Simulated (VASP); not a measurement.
# Geometry relaxation of InGaAsP (part 5 of 6)

Continued. System: InGaAsP (interface cell, 16 atoms in the cell). Method: Kohn-Sham DFT of a periodic cell, LDA, VASP PAW LDA potentials, recommended, no spin polarisation (VASP 6.6.1); cutoff 220 eV, 3×2×1 k-mesh, Gaussian smearing of 0.05 eV. 

Geometry of the input (Å; fractional positions):
```
4.1204  0.0000  -0.0000
0.0000  5.8271  0.0000
0.0000  0.0000  16.4852
Ga 0.0000  0.0000  0.0000
Ga 0.5000  0.5000  0.1214
Ga 0.0000  0.0000  0.2427
Ga 0.5000  0.5000  0.3641
As 0.0000  0.2500  0.1214
As 0.5000  0.7500  -0.0000
As 0.0000  0.2500  0.3641
As 0.5000  0.7500  0.2427
In 0.0000  0.0000  0.4855
In 0.5000  0.5000  0.6141
In 0.0000  0.0000  0.7427
In 0.5000  0.5000  0.8714
P  0.0000  0.2500  0.6141
P  0.5000  0.7500  0.4855
P  0.0000  0.2500  0.8714
P  0.5000  0.7500  0.7427
```

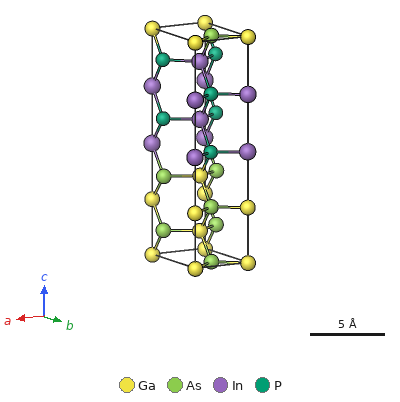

Fig. 1: The geometry at step 3, counting from 0 (ball-and-stick view of the cell of the calculation, seen at an oblique angle).

**Parts of OUTCAR, continued**
```
 k-point     3 :       0.0000    0.5000    0.0000
  band No.  band energies     occupation
      1     -10.4298      2.00000
      2     -10.4285      2.00000
      3     -10.3995      2.00000
      4     -10.3964      2.00000
      5     -10.3737      2.00000
      6     -10.3708      2.00000
      7     -10.3360      2.00000
      8     -10.3345      2.00000
      9     -10.3284      2.00000
     10     -10.3264      2.00000
     11     -10.3245      2.00000
     12     -10.3226      2.00000
     13     -10.2902      2.00000
     14     -10.2896      2.00000
     15     -10.2894      2.00000
     16     -10.2893      2.00000
     17     -10.2874      2.00000
     18     -10.2852      2.00000
     19     -10.2787      2.00000
     20     -10.2757      2.00000
     21      -9.8433      2.00000
     22      -9.8411      2.00000
     23      -9.7892      2.00000
     24      -9.7845      2.00000
     25      -9.6944      2.00000
     26      -9.6895      2.00000
     27      -9.6696      2.00000
     28      -9.6674      2.00000
     29      -9.6533      2.00000
     30      -9.6529      2.00000
     31      -9.6444      2.00000
     32      -9.6404      2.00000
     33      -9.5602      2.00000
     34      -9.5579      2.00000
     35      -9.5390      2.00000
     36      -9.5378      2.00000
     37      -9.5377      2.00000
     38      -9.5329      2.00000
     39      -9.5190      2.00000
     40      -9.5174      2.00000
     41      -6.8966      2.00000
     42      -6.8938      2.00000
     43      -6.4059      2.00000
     44      -6.4029      2.00000
     45      -6.0658      2.00000
     46      -6.0622      2.00000
     47      -5.5279      2.00000
     48      -5.5270      2.00000
     49      -1.6463      2.00000
     50      -1.6459      2.00000
     51      -0.3614      2.00000
     52      -0.3603      2.00000
     53      -0.2822      2.00000
     54      -0.2808      2.00000
     55       0.7943      2.00000
     56       0.7949      2.00000
     57       2.8221      2.00000
     58       2.8231      2.00000
     59       2.8248      2.00000
     60       2.8314      2.00000
     61       2.9137      2.00000
     62       2.9142      2.00000
     63       3.1531      2.00000
     64       3.1550      2.00000
     65       3.2106      2.00000
     66       3.2124      2.00000
     67       3.4463      2.00000
     68       3.4471      2.00000
     69       3.5461      2.00000
     70       3.5496      2.00000
     71       3.5502      2.00000
     72       3.5507      2.00000
     73       5.5223      0.00000
     74       5.5236      0.00000
     75       6.5860      0.00000
     76       6.5900      0.00000
     77       6.8139      0.00000
     78       6.8142      0.00000
     79       6.9816      0.00000
     80       6.9838      0.00000
     81       7.8528      0.00000
     82       7.8546      0.00000
     83       8.7645      0.00000
     84       8.7698      0.00000

 k-point     4 :       0.3333    0.5000    0.0000
  band No.  band energies     occupation
      1     -10.4377      2.00000
      2     -10.4364      2.00000
      3     -10.4050      2.00000
      4     -10.4019      2.00000
      5     -10.3831      2.00000
      6     -10.3792      2.00000
      7     -10.3391      2.00000
      8     -10.3377      2.00000
      9     -10.3365      2.00000
     10     -10.3362      2.00000
     11     -10.3252      2.00000
     12     -10.3240      2.00000
     13     -10.2951      2.00000
     14     -10.2946      2.00000
     15     -10.2944      2.00000
     16     -10.2923      2.00000
     17     -10.2913      2.00000
     18     -10.2897      2.00000
     19     -10.2874      2.00000
     20     -10.2833      2.00000
     21      -9.8583      2.00000
     22      -9.8565      2.00000
     23      -9.7916      2.00000
     24      -9.7870      2.00000
     25      -9.6887      2.00000
     26      -9.6839      2.00000
     27      -9.6579      2.00000
     28      -9.6578      2.00000
     29      -9.6548      2.00000
     30      -9.6538      2.00000
     31      -9.6286      2.00000
     32      -9.6275      2.00000
     33      -9.5614      2.00000
     34      -9.5574      2.00000
     35      -9.5423      2.00000
     36      -9.5387      2.00000
     37      -9.5345      2.00000
     38      -9.5334      2.00000
     39      -9.5316      2.00000
     40      -9.5313      2.00000
     41      -6.3814      2.00000
     42      -6.3795      2.00000
     43      -5.8872      2.00000
     44      -5.8835      2.00000
     45      -5.5053      2.00000
     46      -5.5018      2.00000
     47      -5.0062      2.00000
     48      -5.0057      2.00000
     49      -1.5519      2.00000
     50      -1.5497      2.00000
     51      -1.3777      2.00000
     52      -1.3754      2.00000
     53      -0.9248      2.00000
     54      -0.9219      2.00000
     55      -0.7915      2.00000
     56      -0.7894      2.00000
     57       1.2034      2.00000
     58       1.2043      2.00000
     59       1.4720      2.00000
     60       1.4733      2.00000
     61       1.4968      2.00000
     62       1.4974      2.00000
     63       2.2599      2.00000
     64       2.2605      2.00000
     65       3.1754      2.00000
     66       3.1799      2.00000
     67       3.2313      2.00000
     68       3.2326      2.00000
     69       3.2709      2.00000
     70       3.2740      2.00000
     71       3.8518      2.00000
     72       3.8522      2.00000
     73       6.6539      0.00000
     74       6.6542      0.00000
     75       7.3256      0.00000
     76       7.3268      0.00000
     77       7.3772      0.00000
     78       7.3792      0.00000
     79       8.0595      0.00000
     80       8.0605      0.00000
     81       8.7364      0.00000
     82       8.7371      0.00000
     83       8.9874      0.00000
     84       8.9887      0.00000
 [bands above 84 left out]

------------------------ aborting loop because EDIFF is reached ----------------------------------------

  FORCE on cell =-STRESS in cart. coord.  units (eV):
  Direction    XX          YY          ZZ          XY          YZ          ZX
  --------------------------------------------------------------------------------------
  -------------------------------------------------------------------------------------
  Total      -19.1065506    -20.9800281     -0.0340981      0.0000000      0.0021347      0.0000000
  in kB      -81.8094052    -89.8311606     -0.1459993      0.0000000      0.0091402      0.0000000
  external PRESSURE =     -57.2621884 kB  Pullay stress =       0.0000000 kB

 VOLUME and BASIS-vectors are now :
 -----------------------------------------------------------------------------
  energy-cutoff  :      220.00
  volume of cell :      374.19
      direct lattice vectors                 reciprocal lattice vectors
     4.120358901  0.000000000  0.000000000     0.242697305  0.000000000  0.000000000
     0.000000000  5.827067440  0.000000000     0.000000000  0.171612910  0.000000000
     0.000000000  0.000000000 15.584918849     0.000000000  0.000000000  0.064164595

 POSITION                                       TOTAL-FORCE (eV/Angst)
 -----------------------------------------------------------------------------------
      0.00000      0.04596     15.55366         0.000000     -0.000376     -0.002987
      2.06018      2.98089      1.88142         0.000000      0.000138      0.007518
      0.00000      0.06675      3.73155         0.000000      0.004934      0.007112
      2.06018      2.95976      5.64783         0.000000     -0.004241      0.003484
      0.00000      1.58925      1.83846         0.000000      0.004162      0.003620
      2.06018      4.51208      0.00363         0.000000      0.003910     -0.005242
      0.00000      1.59635      5.61281         0.000000      0.005895      0.005691
      2.06018      4.50191      3.77568         0.000000      0.003318      0.003518
      0.00000      5.74091      7.58808         0.000000     -0.007092     -0.002320
      2.06018      2.80093      9.57245         0.000000     -0.005116     -0.005041
      0.00000      5.71327     11.63415         0.000000     -0.002968     -0.000476
      2.06018      2.82611     13.61861         0.000000     -0.005218     -0.001198
      0.00000      1.36368      9.62344         0.000000     -0.002835     -0.006684
      2.06018      4.27731      7.55481         0.000000      0.005469      0.001821
      0.00000      1.36483     13.64913         0.000000     -0.000024     -0.004212
      2.06018      4.27656     11.58443         0.000000      0.000045     -0.004604
 -----------------------------------------------------------------------------------
    total drift:                               -0.000000      0.002123      0.011091

  FREE ENERGIE OF THE ION-ELECTRON SYSTEM (eV)
  ---------------------------------------------------
  free  energy   TOTEN  =       -76.0336668654 eV

  energy  without entropy=      -76.0330056501  energy(sigma->0) =      -76.03333626

 reached required accuracy - stopping structural energy minimisation
```

**CONTCAR**
```
InGaAsP
   1.00000000000000
     4.1203589013000004    0.0000000000000000    0.0000000000000000
     0.0000000000000000    5.8270674400000004    0.0000000000000000
     0.0000000000000000    0.0000000000000000   15.5849188485439321
  Ga              As              In              P
     4     4     4     4
Direct
     0.0000000000000000    0.0078869515887647    0.9979941786550932
     0.5000000000000000    0.5115593536835342    0.1207207488887363
     0.0000000000000000    0.0114543826255828    0.2394336398587981
     0.5000000000000000    0.5079333202482603    0.3623908675818771
     0.0000000000000000    0.2727363295797026    0.1179642423204510
     0.5000000000000000    0.7743306305100883    0.0002325990878737
     0.0000000000000000    0.2739545909838930    0.3601438364564513
     0.5000000000000000    0.7725850769439578    0.2422652452987822
     0.0000000000000000    0.9852147825096845    0.4868863246957694
     0.5000000000000000    0.4806750208230687    0.6142124555282490
     0.0000000000000000    0.9804703316181457    0.7465006833072396
     0.5000000000000000    0.4849976392877061    0.8738322895570527
     0.0000000000000000    0.2340244025447885    0.6174842604629556
     0.5000000000000000    0.7340420967640683    0.4847513948112873
     0.0000000000000000    0.2342225714780913    0.8757909736838551
     0.5000000000000000    0.7339125188106628    0.7433103792055314

  0.00000000E+00  0.00000000E+00  0.00000000E+00
  0.00000000E+00  0.00000000E+00  0.00000000E+00
  0.00000000E+00  0.00000000E+00  0.00000000E+00
  0.00000000E+00  0.00000000E+00  0.00000000E+00
  0.00000000E+00  0.00000000E+00  0.00000000E+00
  0.00000000E+00  0.00000000E+00  0.00000000E+00
  0.00000000E+00  0.00000000E+00  0.00000000E+00
  0.00000000E+00  0.00000000E+00  0.00000000E+00
  0.00000000E+00  0.00000000E+00  0.00000000E+00
  0.00000000E+00  0.00000000E+00  0.00000000E+00
  0.00000000E+00  0.00000000E+00  0.00000000E+00
  0.00000000E+00  0.00000000E+00  0.00000000E+00
  0.00000000E+00  0.00000000E+00  0.00000000E+00
  0.00000000E+00  0.00000000E+00  0.00000000E+00
  0.00000000E+00  0.00000000E+00  0.00000000E+00
  0.00000000E+00  0.00000000E+00  0.00000000E+00
```

**Trajectory as extended XYZ (Å, eV, eV/Å), 25 frames, from step=0 to step=24**
```
16
Lattice="4.1204 0.0000 0.0000 0.0000 5.8271 0.0000 0.0000 0.0000 16.4852" Properties=species:S:1:pos:R:3:forces:R:3 step=0 energy=-74.96769
Ga    0.0000    0.0000    0.0000    0.0000   0.2102  -0.5721
Ga    2.0602    2.9135    2.0008    0.0000  -0.1399   0.0152
Ga    0.0000    0.0000    4.0017    0.0000  -0.1545  -0.0179
Ga    2.0602    2.9135    6.0025    0.0000   0.1720   0.3525
As    0.0000    1.4568    2.0008    0.0000   0.1997  -0.0839
As    2.0602    4.3703    0.0000    0.0000   0.6123   0.3386
As    0.0000    1.4568    6.0025    0.0000   1.0382  -1.0689
As    2.0602    4.3703    4.0017    0.0000   0.1601   0.0395
In    0.0000    0.0000    8.0034    0.0000  -0.4539   1.0138
In    2.0602    2.9135   10.1239    0.0000   0.2474   0.0031
In    0.0000    0.0000   12.2443    0.0000   0.2601   0.0226
In    2.0602    2.9135   14.3648    0.0000  -0.0728  -0.4004
P     0.0000    1.4568   10.1239    0.0000  -0.2985   0.0689
P     2.0602    4.3703    8.0034    0.0000  -0.7241  -0.3169
P     0.0000    1.4568   14.3648    0.0000  -0.7869   0.6451
P     2.0602    4.3703   12.2443    0.0000  -0.2692  -0.0392
16
Lattice="4.1204 0.0000 0.0000 0.0000 5.8271 0.0000 0.0000 0.0000 15.1748" Properties=species:S:1:pos:R:3:forces:R:3 step=1 energy=-75.52975
Ga    0.0000    0.0101   15.1494    0.0000  -0.2621  -0.4820
Ga    2.0602    2.9068    1.8425    0.0000  -0.7180  -0.0016
Ga    0.0000    5.8196    3.6828    0.0000  -0.7657  -0.1639
Ga    2.0602    2.9218    5.5411    0.0000  -0.4489   0.0933
As    0.0000    1.4664    1.8381    0.0000   0.7166  -0.2124
As    2.0602    4.3998    0.0150    0.0000   1.1282   0.1593
As    0.0000    1.5069    5.4779    0.0000   1.1748  -0.2152
As    2.0602    4.3780    3.6854    0.0000   0.7770   0.0974
In    0.0000    5.8052    7.4122    0.0000  -0.9801   0.0871
In    2.0602    2.9255    9.3193    0.0000  -0.7945  -0.0012
In    0.0000    0.0125   11.2720    0.0000  -0.7323   0.1559
In    2.0602    2.9100   13.2051    0.0000  -0.9686  -0.0319
P     0.0000    1.4424    9.3222    0.0000   0.7998   0.2162
P     2.0602    4.3354    7.3531    0.0000   0.2514  -0.2625
P     0.0000    1.4188   13.2516    0.0000   0.0764   0.6537
P     2.0602    4.3573   11.2693    0.0000   0.7458  -0.0919
16
Lattice="4.1204 0.0000 0.0000 0.0000 5.8271 0.0000 0.0000 0.0000 15.6311" Properties=species:S:1:pos:R:3:forces:R:3 step=2 energy=-75.78026
Ga    0.0000    0.0066   15.6148    0.0000  -0.0160  -0.5619
Ga    2.0602    2.9091    1.8976    0.0000  -0.4613   0.0037
Ga    0.0000    5.8222    3.7939    0.0000  -0.4861  -0.1094
Ga    2.0602    2.9189    5.7016    0.0000  -0.1417   0.2186
As    0.0000    1.4630    1.8948    0.0000   0.4903  -0.1608
As    2.0602    4.3896    0.0096    0.0000   0.9027   0.2373
As    0.0000    1.4894    5.6612    0.0000   1.0918  -0.5615
As    2.0602    4.3753    3.7955    0.0000   0.5063   0.0802
In    0.0000    5.8128    7.6176    0.0000  -0.7393   0.4904
In    2.0602    2.9213    9.5994    0.0000  -0.3369   0.0003
In    0.0000    0.0082   11.6106    0.0000  -0.3011   0.0978
In    2.0602    2.9112   13.6091    0.0000  -0.5880  -0.2029
P     0.0000    1.4474    9.6013    0.0000   0.3057   0.1577
P     2.0602    4.3475    7.5797    0.0000  -0.1976  -0.3001
P     0.0000    1.4320   13.6389    0.0000  -0.3220   0.6848
P     2.0602    4.3618   11.6088    0.0000   0.2931  -0.0742
16
Lattice="4.1204 0.0000 0.0000 0.0000 5.8271 0.0000 0.0000 0.0000 15.6045" Properties=species:S:1:pos:R:3:forces:R:3 step=3 energy=-75.95482
Ga    0.0000    0.0070   15.5601    0.0000   0.0504  -0.1037
Ga    2.0602    2.8877    1.8946    0.0000  -0.0710   0.0106
Ga    0.0000    5.7996    3.7824    0.0000  -0.0898  -0.1272
Ga    2.0602    2.9135    5.7035    0.0000   0.0128  -0.0912
As    0.0000    1.4861    1.8839    0.0000   0.1200  -0.1758
As    2.0602    4.4333    0.0220    0.0000   0.3417  -0.0359
As    0.0000    1.5438    5.6208    0.0000   0.2312   0.0563
As    2.0602    4.3989    3.7928    0.0000   0.1724   0.0564
In    0.0000    5.7773    7.6318    0.0000  -0.0932  -0.1446
In    2.0602    2.9075    9.5831    0.0000  -0.1481  -0.0225
In    0.0000    5.8231   11.5953    0.0000  -0.0972   0.1687
In    2.0602    2.8845   13.5748    0.0000  -0.2073   0.1341
P     0.0000    1.4596    9.5924    0.0000   0.0856   0.1660
P     2.0602    4.3349    7.5517    0.0000  -0.1650  -0.0248
P     0.0000    1.4135   13.6497    0.0000  -0.1957   0.1949
P     2.0602    4.3736   11.5855    0.0000   0.0531  -0.0613
16
Lattice="4.1204 0.0000 0.0000 0.0000 5.8271 0.0000 0.0000 0.0000 15.5966" Properties=species:S:1:pos:R:3:forces:R:3 step=4 energy=-75.96411
Ga    0.0000    0.0071   15.5438    0.0000   0.0530   0.0418
Ga    2.0602    2.8813    1.8937    0.0000   0.0419   0.0128
Ga    0.0000    5.7928    3.7790    0.0000   0.0263  -0.1309
Ga    2.0602    2.9118    5.7041    0.0000   0.0530  -0.1800
As    0.0000    1.4930    1.8807    0.0000   0.0137  -0.1797
As    2.0602    4.4463    0.0257    0.0000   0.1852  -0.1020
As    0.0000    1.5600    5.6088    0.0000   0.0069   0.1916
As    2.0602    4.4059    3.7920    0.0000   0.0755   0.0496
In    0.0000    5.7666    7.6361    0.0000   0.0677  -0.2888
In    2.0602    2.9034    9.5783    0.0000  -0.0934  -0.0297
In    0.0000    5.8195   11.5908    0.0000  -0.0389   0.1889
In    2.0602    2.8765   13.5646    0.0000  -0.1053   0.2209
P     0.0000    1.4632    9.5897    0.0000   0.0220   0.1681
P     2.0602    4.3311    7.5434    0.0000  -0.1501   0.0582
P     0.0000    1.4079   13.6529    0.0000  -0.1419   0.0370
P     2.0602    4.3771   11.5786    0.0000  -0.0155  -0.0578
16
Lattice="4.1204 0.0000 0.0000 0.0000 5.8271 0.0000 0.0000 0.0000 15.5789" Properties=species:S:1:pos:R:3:forces:R:3 step=5 energy=-75.97982
Ga    0.0000    0.0096   15.5259    0.0000   0.0144   0.0346
Ga    2.0602    2.8816    1.8922    0.0000   0.1093  -0.0252
Ga    0.0000    5.7923    3.7681    0.0000   0.1149  -0.0703
Ga    2.0602    2.9139    5.6900    0.0000   0.0425  -0.0996
As    0.0000    1.4954    1.8694    0.0000   0.0243  -0.0894
As    2.0602    4.4586    0.0218    0.0000   0.0882  -0.0294
As    0.0000    1.5647    5.6091    0.0000  -0.0161   0.0286
As    2.0602    4.4114    3.7904    0.0000   0.0473  -0.0255
In    0.0000    5.7671    7.6159    0.0000   0.0380  -0.1144
In    2.0602    2.8978    9.5660    0.0000  -0.0816   0.0116
In    0.0000    5.8166   11.5869    0.0000  -0.0682   0.1062
In    2.0602    2.8694   13.5588    0.0000  -0.0458   0.1237
P     0.0000    1.4652    9.5874    0.0000  -0.0776   0.0793
P     2.0602    4.3230    7.5364    0.0000  -0.0682   0.0090
P     0.0000    1.3997   13.6418    0.0000  -0.0436   0.0343
P     2.0602    4.3773   11.5624    0.0000  -0.0780   0.0266
16
Lattice="4.1204 0.0000 0.0000 0.0000 5.8271 0.0000 0.0000 0.0000 15.5626" Properties=species:S:1:pos:R:3:forces:R:3 step=6 energy=-75.98337
Ga    0.0000    0.0120   15.5095    0.0000  -0.0237   0.0296
Ga    2.0602    2.8819    1.8908    0.0000   0.1685  -0.0583
Ga    0.0000    5.7918    3.7581    0.0000   0.1924  -0.0182
Ga    2.0602    2.9158    5.6770    0.0000   0.0311  -0.0263
As    0.0000    1.4977    1.8591    0.0000   0.0361  -0.0056
As    2.0602    4.4698    0.0182    0.0000   0.0001   0.0346
As    0.0000    1.5689    5.6094    0.0000  -0.0309  -0.1201
As    2.0602    4.4164    3.7889    0.0000   0.0234  -0.0942
In    0.0000    5.7674    7.5973    0.0000   0.0033   0.0446
In    2.0602    2.8927    9.5547    0.0000  -0.0718   0.0503
In    0.0000    5.8141   11.5834    0.0000  -0.0968   0.0291
In    2.0602    2.8628   13.5534    0.0000   0.0071   0.0380
P     0.0000    1.4670    9.5853    0.0000  -0.1639   0.0025
P     2.0602    4.3155    7.5300    0.0000   0.0076  -0.0382
P     0.0000    1.3922   13.6317    0.0000   0.0492   0.0312
P     2.0602    4.3775   11.5476    0.0000  -0.1317   0.1007
```

(Continued in part 6 of 6.)

Cost: the LDA cell relaxation behind this (16 atoms in its input) took 2.3 min on 8 MPI ranks of Intel Xeon Platinum 8559C (Emerald Rapids). Launch command: `mpirun -np 8 vasp_std > vasp.out`. The host was shared with other jobs, which can slow a run.

Checking the settings:

There is a fault in the input of the VASP run above. ENCUT = 220 eV lies below the default cutoff (ENMAX) of the Ga_d potential. An incomplete basis shows most in the stress, where it acts as a false pressure (Pulay stress), and so also in a relaxed cell. The usual choice for stresses is about 1.3 times the largest ENMAX.

The run was repeated with this line in the INCAR, and nothing else changed:

```
ENCUT = 380
```

|  | first run | second run |
| --- | --- | --- |
| relaxed volume per atom (Å³) | 23.39 | 24.06 |
| relaxed length of the third cell vector (Å) | 15.585 | 16.034 |

With the change the relaxed volume per atom grows by 0.67 Å³ (2.9 %). As far as this setting goes, the second run's values are the better ones. The other settings and the input cell are as before, and weren't tested. Both runs hold part of the cell fixed (LATTICE_CONSTRAINTS).

Both runs used VASP 6.6.1, the later one in a build with local bug fixes that don't change this comparison. The second took 36 min on one core of an Intel Xeon 6975P-C, on a shared host.
